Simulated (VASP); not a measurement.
**NaTaO₂: geometry relaxation (part 2 of 4)**

NaTaO₂ (P1, 8 atoms in the cell); Kohn-Sham DFT of a periodic cell, PBE, VASP PAW PBE potentials, recommended, no spin polarisation (VASP 6.6.1); cutoff 520 eV, 7×7×2 k-mesh, Gaussian smearing of 0.05 eV. The structure was built on a prototype by a generator; it need not be a known phase.

Geometry of the input (Å; fractional positions):
```
2.9188  -0.0029  -0.0185
-1.4619  2.5526  0.0383
-0.0732  0.1324  11.6740
Na 0.9959  0.0205  0.9914
Na 0.0177  0.0039  0.5030
Ta 0.3230  0.6698  0.7436
Ta 0.6552  0.3457  0.2529
O  0.3178  0.6748  0.1358
O  0.6690  0.3511  0.6374
O  0.6599  0.3520  0.8599
O  0.3457  0.6790  0.3592
```

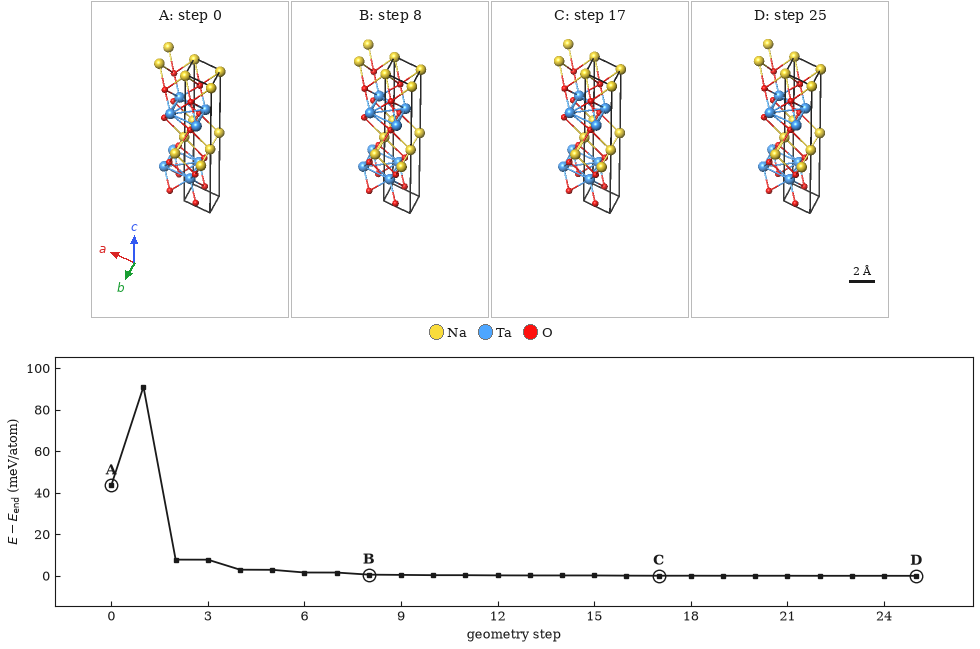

Figure 1. Frames of the relaxation (ball-and-stick view of the cell of the calculation, repeated 2 × 2 × 1, seen at an oblique angle) above the curves, on which the letters mark them (steps are counted from 0).

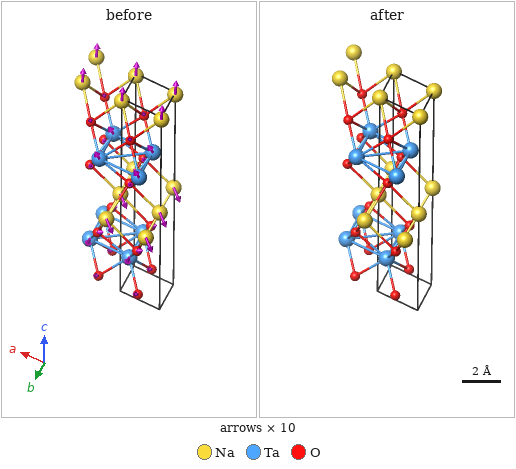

Figure 2. Before (left) and after (right) the relaxation, at one scale (ball-and-stick view of the cell of the calculation, repeated 2 × 2 × 1, seen at an oblique angle). The pink arrows give the displacements (without the part carried along by the change of the cell), magnified 10 times. Na2 moves most relative to the cell: 0.091 Å. By element the largest moves are Na 0.091 Å, Ta 0.065 Å, O 0.045 Å. The drawn cell changes as follows: a 2.919 → 2.969 Å (+1.7 %), b 2.942 → 2.969 Å (+0.9 %), c 11.675 → 11.723 Å (+0.4 %), α 88.5° → 90.0°, β 90.7° → 90.0°, γ 119.9° → 120.0°; the volume changes by +3.0 %. Distances before and after: Ta3–O6 2.068 → 2.165 Å, Na1–O7 2.260 → 2.348 Å, Ta4–O8 2.084 → 2.165 Å, Ta3–O7 2.232 → 2.165 Å. Among the angles that change: Na2–O8–Ta4 170.8° → 174.5°, O6–Na2–O8 105.3° → 101.7°, O6–Na2–O8 176.3° → 179.9°. The space group (tolerance 0.01 Å) goes from P1 (No. 1) to P2_1 (No. 4). The energy falls by 43.5 meV per atom in 25 geometry steps. The largest force component goes from 2.7 to 0.011 eV/Å. (Atoms are counted from 1 in the order of the input.)

Parts of OUTCAR:
```
EDIFF = 1E-5
   EDIFFG = -0.03
   ENCUT = 520
   GGA = PE
   IBRION = 2
   ISIF = 3
   ISMEAR = 0
   ISYM = 0
   LASPH = True
   LREAL = Auto
   NELM = 80
   NSW = 110
   PREC = Normal

 ion  position               nearest neighbor table
   1  0.996  0.020  0.991-   7 2.26   7 2.28   7 2.32   5 2.36
   2  0.018  0.004  0.503-   6 2.26   6 2.28   8 2.38
   3  0.323  0.670  0.744-   6 2.07   6 2.11   6 2.11   7 2.12   7 2.16   7 2.23
   4  0.655  0.346  0.253-   8 2.07   8 2.08   8 2.14   5 2.15   5 2.16   5 2.22
   5  0.318  0.675  0.136-   4 2.15   4 2.16   4 2.22   1 2.36
   6  0.669  0.351  0.637-   3 2.07   3 2.11   3 2.11   2 2.26   2 2.28
   7  0.660  0.352  0.860-   3 2.12   3 2.16   3 2.23   1 2.26   1 2.28   1 2.32
   8  0.346  0.679  0.359-   4 2.07   4 2.08   4 2.14   2 2.38

IMPORTANT INFORMATION: All symmetrisations will be switched off!
NOSYMM: (Re-)initialisation of all symmetry stuff for point group C_1.

----------------------------------------------------------------------------------------

                                     Primitive cell

  volume of cell :      86.9158

  direct lattice vectors                    reciprocal lattice vectors
     2.918836960 -0.002859020 -0.018536550     0.342794025  0.196319850 -0.000076146
    -1.461894950  2.552629140  0.038291350     0.000355772  0.392023355 -0.004443239
    -0.073221770  0.132380480 11.673960100     0.000543140 -0.000974135  0.085675188

  length of vectors
     2.918897219  2.941856318 11.674940275     0.395030674  0.392048695  0.085682447

  position of ions in fractional coordinates (direct lattice)
     0.995875200  0.020451330  0.991402800
     0.017695440  0.003888840  0.502981480
     0.322985980  0.669820080  0.743596000
     0.655247150  0.345737200  0.252913210
     0.317833900  0.674796000  0.135753950
     0.668982550  0.351149040  0.637437100
     0.659877960  0.352012080  0.859878240
     0.345702120  0.679047020  0.359236780

  ion indices of the primitive-cell ions
   primitive index   ion index
                 1           1
                 2           2
                 3           3
                 4           4
                 5           5
                 6           6
                 7           7
                 8           8

----------------------------------------------------------------------------------------

 KPOINTS: k-points

Automatic generation of k-mesh.
 Grid dimensions read from file:
 generate k-points for:    7    7    2

 Generating k-lattice:

  Cartesian coordinates                     Fractional coordinates (reciprocal lattice)
     0.048970575  0.028045693 -0.000010878     0.142857143 -0.000000000  0.000000000
     0.000050825  0.056003336 -0.000634748     0.000000000  0.142857143  0.000000000
     0.000271570 -0.000487067  0.042837594    -0.000000000  0.000000000  0.500000000

  Length of vectors
     0.056432953  0.056006956  0.042841224

  Shift w.r.t. Gamma in fractional coordinates (k-lattice)
     0.000000000  0.000000000  0.000000000

 Subroutine IBZKPT returns following result:
 ===========================================

 Found     50 irreducible k-points:

 Following reciprocal coordinates:
            Coordinates               Weight
  0.000000  0.000000  0.000000      1.000000
  0.142857 -0.000000 -0.000000      2.000000
  0.285714 -0.000000  0.000000      2.000000
  0.428571 -0.000000  0.000000      2.000000
  0.000000  0.142857  0.000000      2.000000
  0.142857  0.142857  0.000000      2.000000
  0.285714  0.142857  0.000000      2.000000
  0.428571  0.142857  0.000000      2.000000
 -0.428571  0.142857  0.000000      2.000000
 -0.285714  0.142857 -0.000000      2.000000
 -0.142857  0.142857  0.000000      2.000000
  0.000000  0.285714 -0.000000      2.000000
  0.142857  0.285714  0.000000      2.000000
  0.285714  0.285714  0.000000      2.000000
  0.428571  0.285714  0.000000      2.000000
 -0.428571  0.285714 -0.000000      2.000000
 -0.285714  0.285714 -0.000000      2.000000
 -0.142857  0.285714 -0.000000      2.000000
  0.000000  0.428571 -0.000000      2.000000
  0.142857  0.428571  0.000000      2.000000
  0.285714  0.428571  0.000000      2.000000
  0.428571  0.428571  0.000000      2.000000
 -0.428571  0.428571  0.000000      2.000000
 -0.285714  0.428571  0.000000      2.000000
 [... further k-points ...]
   k-points           NKPTS =     50   k-points in BZ     NKDIM =     50   number of bands    NBANDS=     36
   number of dos      NEDOS =    301   number of ions     NIONS =      8
   total plane-waves  NPLWV =  17920
   dimension x,y,z NGX =    16 NGY =   16 NGZ =   70
   dimension x,y,z NGXF=    32 NGYF=   32 NGZF=  140
   ions per type =               2   2   4
   NGX,Y,Z   is equivalent  to a cutoff of   9.11,  9.04,  9.97 a.u.
   NGXF,Y,Z  is equivalent  to a cutoff of  18.23, 18.08, 19.94 a.u.
 SYSTEM =  unknown system
   PREC   = normal    normal or accurate (medium, high low for compatibility)
   ISTART =      0    job   : 0-new  1-cont  2-samecut
   ICHARG =      2    charge: 1-file 2-atom 10-const
   ISPIN  =      1    spin polarized calculation?
   LNONCOLLINEAR =      F non collinear calculations
   LSORBIT =      F    spin-orbit coupling
   LASPH  =      T    aspherical Exc in radial PAW
   ENCUT  =  520.0 eV  38.22 Ry    6.18 a.u.   5.43  5.47 21.71*2*pi/ulx,y,z
   NELM   =     80;   NELMIN=  2; NELMDL= -5     # of ELM steps
   EDIFF  = 0.1E-04   stopping-criterion for ELM
   LREAL  =      T    real-space projection
   EDIFFG = -.3E-01   stopping-criterion for IOM
   NSW    =    110    number of steps for IOM
   IBRION =      2    ionic relax: 0-MD 1-quasi-New 2-CG
   NFREE  =      1    steps in history (QN), initial steepest desc. (CG)
   ISIF   =      3    stress and relaxation
   ISYM   =      0    0-nonsym 1-usesym 2-fastsym
   POTIM  = 0.5000    time-step for ionic-motion
   TEBEG  =    0.0;   TEEND  =   0.0 temperature during run
   PSTRESS=    0.0 pullay stress
   NELECT =      60.0000    total number of electrons
   NUPDOWN=      -1.0000    fix difference up-down
   EMIN   =  10.00;   EMAX   =-10.00  energy-range for DOS
   EFERMI =   0.00;   METHOD = LEGACY
   ISMEAR =     0;   SIGMA  =   0.05  broadening in eV -4-tet -1-fermi 0-gaus
   EFERMI_NEDOS =   21; number of points for ismear=-14 and -15
   IALGO  =     68    algorithm
   IMIX   =      4    mixing-type and parameters
     AMIX     =   0.40;   BMIX     =  1.00
     AMIX_MAG =   1.60;   BMIX_MAG =  1.00
  volume/ion in A,a.u.               =      10.86        73.32
  Fermi-wavevector in a.u.,A,eV,Ry     =   1.446857  2.734164 28.482375  2.093396
  Thomas-Fermi vector in A             =   2.564878
   LORBIT       =      0    0 simple, 1 ext, 2 COOP (PROOUT), +10 PAW based schemes
   GGA     = PE    functional components
   LHFCALC =     F    Hartree Fock is set to
   AEXX    =    0.0000 exact exchange contribution
   IVDW    =     0    specifies the selected vdW correction
   LEPSILON=     F    determine dielectric tensor
   LRPA    =     F    only Hartree local field effects (RPA)
 conjugate gradient relaxation of ions
 non-spin polarized calculation
 RMM-DIIS sequential band-by-band and
 Gauss-broadening in eV      SIGMA  =   0.05
  energy-cutoff  :      520.00
  volume of cell :       86.92
 maximum number of plane-waves:      2389
   NGX = 11   NGY = 11   NGZ = 43

--------------------------------------- Ionic step        1  -------------------------------------------

 number of electron      60.0000016 magnetization

 Free energy of the ion-electron system (eV)
  ---------------------------------------------------
  ext. energy  EPLUGINS =         0.00000000
  ---------------------------------------------------
  free energy    TOTEN  =       -63.39931791 eV

  energy without entropy =      -63.39931791  energy(sigma->0) =      -63.39931791

------------------------ aborting loop because EDIFF is reached ----------------------------------------

  FORCE on cell =-STRESS in cart. coord.  units (eV):
  Direction    XX          YY          ZZ          XY          YZ          ZX
  --------------------------------------------------------------------------------------
  -------------------------------------------------------------------------------------
  Total        5.7725752      4.4899891      3.9195749      0.1460798     -1.7580005      0.5264924
  in kB      106.4097395     82.7669727     72.2521451      2.6927865    -32.4063984      9.7051858
  external PRESSURE =      87.1429524 kB  Pullay stress =       0.0000000 kB

 VOLUME and BASIS-vectors are now :
 -----------------------------------------------------------------------------
  energy-cutoff  :      520.00
  volume of cell :       86.92
      direct lattice vectors                 reciprocal lattice vectors
     2.918836960 -0.002859020 -0.018536550     0.342794025  0.196319850 -0.000076146
    -1.461894950  2.552629140  0.038291350     0.000355772  0.392023355 -0.004443239
    -0.073221770  0.132380480 11.673960100     0.000543140 -0.000974135  0.085675188

 POSITION                                       TOTAL-FORCE (eV/Angst)
 -----------------------------------------------------------------------------------
      2.80431      0.18060     11.55592        -0.002746     -0.073045      0.686041
      0.00914      0.07646      5.87161        -0.128959      0.093355     -0.568452
     -0.09091      1.80732      8.70037         0.130466      0.576912      2.394999
      1.38861      0.91415      2.95359         0.598349      0.007685     -2.680544
     -0.06872      1.73957      1.60473        -0.019317      0.294050      0.401384
      1.39263      0.97882      7.44246        -0.288154     -0.164965     -1.732882
      1.34851      1.01050     10.03943         0.250145     -0.430967     -0.640607
     -0.00995      1.77992      4.21331        -0.539784     -0.303026      2.140061
 -----------------------------------------------------------------------------------
    total drift:                               -0.007634     -0.012635     -0.002150

  FREE ENERGIE OF THE ION-ELECTRON SYSTEM (eV)
  ---------------------------------------------------
  free  energy   TOTEN  =       -63.3993179131 eV

  energy  without entropy=      -63.3993179131  energy(sigma->0) =      -63.39931791

--------------------------------------- Ionic step        2  -------------------------------------------

 number of electron      59.9999960 magnetization

------------------------ aborting loop because EDIFF is reached ----------------------------------------

  FORCE on cell =-STRESS in cart. coord.  units (eV):
  Direction    XX          YY          ZZ          XY          YZ          ZX
  --------------------------------------------------------------------------------------
  -------------------------------------------------------------------------------------
  Total       -4.9341279     -5.0163106     -6.5372762      0.0400491      0.0726625      0.0134030
  in kB      -83.6110956    -85.0037200   -110.7771902      0.6786499      1.2313001      0.2271207
  external PRESSURE =     -93.1306686 kB  Pullay stress =       0.0000000 kB

 VOLUME and BASIS-vectors are now :
 -----------------------------------------------------------------------------
  energy-cutoff  :      520.00
  volume of cell :       94.55
      direct lattice vectors                 reciprocal lattice vectors
     3.020381890 -0.000168686 -0.009677292     0.331097426  0.190869459  0.000875419
    -1.510414100  2.620050706  0.007493791     0.000020074  0.381684684 -0.000387773
    -0.038590001  0.012140871 11.948253872     0.000268154 -0.000084796  0.083695190

 POSITION                                       TOTAL-FORCE (eV/Angst)
 -----------------------------------------------------------------------------------
      2.93874      0.06148     11.86996         0.001610     -0.031534      0.239240
      0.02164      0.02120      5.98147        -0.156451      0.025740     -0.238514
     -0.05796      1.79130      9.00456        -0.118194     -0.039459     -3.743853
      1.47659      0.91059      2.88584        -0.183604     -0.067817      3.942715
     -0.06537      1.78396      1.64367         0.256883      0.016195     -1.258240
      1.45095      0.92035      7.52688         0.090866     -0.025239      2.640072
      1.44059      0.91160     10.23892         0.119073      0.062212      1.281816
     -0.02198      1.76731      4.39975        -0.010183      0.059903     -2.863238
 -----------------------------------------------------------------------------------
    total drift:                               -0.002650     -0.001809     -0.002039

  FREE ENERGIE OF THE ION-ELECTRON SYSTEM (eV)
  ---------------------------------------------------
  free  energy   TOTEN  =       -63.0189368174 eV

  energy  without entropy=      -63.0189368174  energy(sigma->0) =      -63.01893682

--------------------------------------- Ionic step        3  -------------------------------------------

 number of electron      59.9999996 magnetization

------------------------ aborting loop because EDIFF is reached ----------------------------------------

  FORCE on cell =-STRESS in cart. coord.  units (eV):
  Direction    XX          YY          ZZ          XY          YZ          ZX
  --------------------------------------------------------------------------------------
  -------------------------------------------------------------------------------------
  Total        0.6776926     -0.2915828     -0.4707844      0.1260033     -1.0784453      0.3743288
  in kB       12.1029015     -5.2073719     -8.4077314      2.2502901    -19.2599371      6.6851322
  external PRESSURE =      -0.5040673 kB  Pullay stress =       0.0000000 kB

 VOLUME and BASIS-vectors are now :
 -----------------------------------------------------------------------------
  energy-cutoff  :      520.00
  volume of cell :       89.71
      direct lattice vectors                 reciprocal lattice vectors
     2.956667290 -0.001856742 -0.015236054     0.338342116  0.194250518  0.000288311
    -1.479970648  2.577746890  0.026817790     0.000228851  0.388097091 -0.002885313
    -0.060319784  0.087585490 11.776147615     0.000437228 -0.000632490  0.084924358

 POSITION                                       TOTAL-FORCE (eV/Angst)
```

(Continued in part 3 of 4.)

Run time: the PBE cell relaxation behind this (8 atoms in its input) took 12 min (wall time) on one MPI rank of Intel Xeon Platinum 8488C (Sapphire Rapids). Launch command: `mpirun -np 1 vasp_std > vasp.out`. The host was shared, so the time is rough.

Checking the settings:

The output of the VASP run above holds a warning:

```
You have a (more or less) 'small supercell' and for smaller cells
it is recommended to use the reciprocal-space projection scheme!
The real-space optimization is not efficient for small cells and it
is also less accurate ...
Therefore, set LREAL=.FALSE. in the INCAR file.
```

LREAL = Auto evaluates the projectors on a real-space grid. That approximation is meant to save time in large cells, and LREAL = .FALSE. avoids its error.

The run was repeated with this line in the INCAR, and nothing else changed:

```
LREAL = .FALSE.
```

The warning no longer appears.

|  | first run | second run |
| --- | --- | --- |
| relaxed length of the first cell vector (Å) | 2.969 | 2.968 |
| relaxed length of the third cell vector (Å) | 11.723 | 11.721 |

Here the values hardly move, which could only be known by checking. The table's cell vectors are those of the input file, which needn't be the axes named or drawn above.

Both runs used VASP 6.6.1, the later one in a build with local bug fixes. The second took 6.6 min on one core of an Intel Xeon 6975P-C, on a shared host.
